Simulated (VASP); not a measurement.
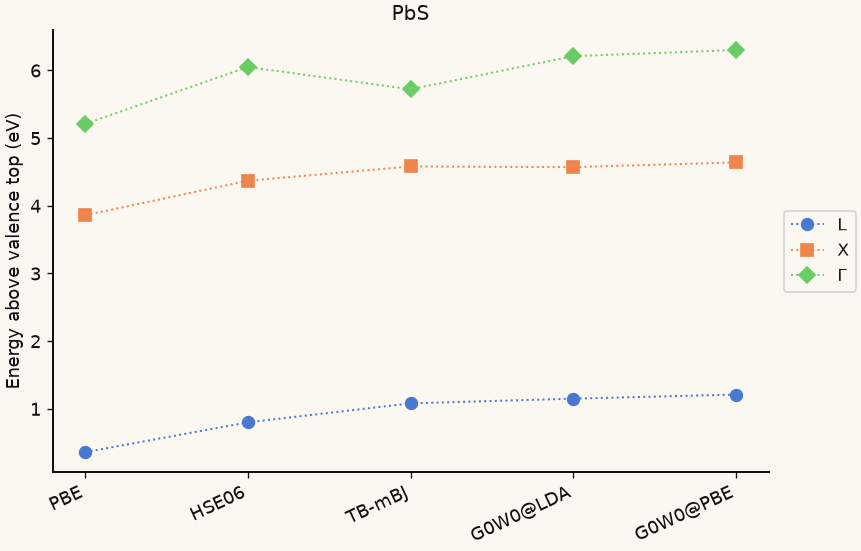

Lowest conduction level at each named k point, counted from the valence-band top at L, by several methods on one cell of rocksalt PbS, space group Fm-3m (No. 225), 2 atoms in the primitive cell; cubic a = 5.931 Å. All runs are without spin-orbit coupling and carry no moments.

How do the methods rank at L?

From low to high: PBE 0.36, HSE06 0.80, TB-mBJ 1.08, G0W0@LDA 1.15, G0W0@PBE 1.21 eV. Too close to rank are TB-mBJ against G0W0@LDA (different potentials, meshes and cutoffs) and G0W0@LDA against G0W0@PBE (different potentials and meshes).

Do the methods agree on which of these conduction levels is lowest?

Yes: all put it at L.

```csv
method,program,L (eV),X (eV),Γ (eV)
PBE,VASP,0.36,3.86,5.21
HSE06,VASP,0.80,4.37,6.05
TB-mBJ,VASP,1.08,4.58,5.72
G0W0@LDA,VASP,1.15,4.57,6.21
G0W0@PBE,VASP,1.21,4.64,6.30
```

Settings. PBE: VASP PAW PBE potentials, release 64 (Pb_d, S), 8×8×8 k mesh, 520 eV cutoff, Gaussian smearing of 0.02 eV (VASP). HSE06: VASP PAW PBE potentials, release 64 (Pb_d, S), 6×6×6 k mesh, 520 eV cutoff, Gaussian smearing of 0.02 eV (VASP 6.6.1). TB-mBJ: VASP PAW PBE potentials, release 64 (Pb_d, S), 8×8×8 k mesh, 520 eV cutoff, Gaussian smearing of 0.02 eV (VASP 6.6.1). G0W0@LDA: LDA, VASP PAW LDA potentials, release 64 (Pb_d_GW, S_GW), 4×4×4 k mesh, 450 eV cutoff, Gaussian smearing of 0.01 eV (VASP 6.6.1), G0W0 with GW iterations 1, cutoff of the response function 100 eV, frequency points 50 and empty bands 118. G0W0@PBE: PBE, VASP PAW PBE potentials, release 64 (Pb_d_GW, S_GW), 6×6×6 k mesh, 450 eV cutoff, Gaussian smearing of 0.01 eV (VASP), G0W0 with GW iterations 1, cutoff of the response function 100 eV, frequency points 50 and empty bands 118.

These are five of the 9 methods that were run on this cell. The cell was derived from a database entry in an earlier step, so it needn't be the measured one. Spin-orbit coupling is left out, which matters for Pb. HSE06 and TB-mBJ: the PAW data sets were made with another functional. G0W0@LDA and G0W0@PBE: screening cutoff and mesh are small and nothing is extrapolated, so the quasiparticle values aren't converged. HSE06: the k mesh is thin for exact exchange. TB-mBJ: this is a model potential built to give gaps, with no total energy. G0W0@LDA: the k mesh is coarse, so the values aren't converged. The GW values are at finite bands, cutoffs and mesh, short of the basis limit.

Run times: 5 timed runs behind this (inputs of 2 atoms) took 27 s to 50 min of wall time each (median 3.4 min), on one MPI rank of AMD EPYC 9R45 (Zen 5) or Intel Xeon 6975P-C (Granite Rapids). For example: PBE band structure, 27 s; TB-mBJ band structure, 64 s; HSE06 band structure, 50 min. Launch command: `mpirun -np 1 vasp_std > vasp.out`. This isn't a like-for-like benchmark. The hosts were shared with other jobs, which can slow a run.

Follow-up:

There is a warning in the output of some of the VASP runs behind these results:

```
Automatic setting of frequency mesh for GW failed. Frequency mesh
properly not suitable for determining QP energies. Consider
increasing number of kpoints.
```

The frequency grid is too coarse. The warning speaks of k-points, but it appears when OMEGAMAX/NOMEGA is more than about half the Kohn–Sham gap, and a denser frequency grid ends it on the same k mesh.

Each run in the table below was done again with the change shown and all else as before, and then once more to test whether that is enough. The warning no longer appears. No other runs are compared here.

| run | change | quantity | first run | second run | third run |
| --- | --- | --- | --- | --- | --- |
| PbS, LDA, 4×4×4 mesh | NOMEGA 50 → 320, OMEGAMAX default → 30, then NOMEGA 480 | quasiparticle gap (eV) | 1.15 | 0.52 | 0.52 |
| PbS, PBE, 6×6×6 mesh | NOMEGA 50 → 192, OMEGAMAX default → 30, then NOMEGA 288 | quasiparticle gap (eV) | 1.21 | 0.63 | 0.62 |

The first change moves the values by up to 0.63 eV, and the next by up to 0.01 eV, which is a guide to the uncertainty that this setting still leaves. The k mesh, the bands and the response cutoff are unchanged, so this says nothing about their convergence.

All runs used VASP 6.6.1, the later ones in a build with local bug fixes that don't change this comparison. The second runs took 164 s to 16 min each on one core of an Intel Xeon, on a shared host.
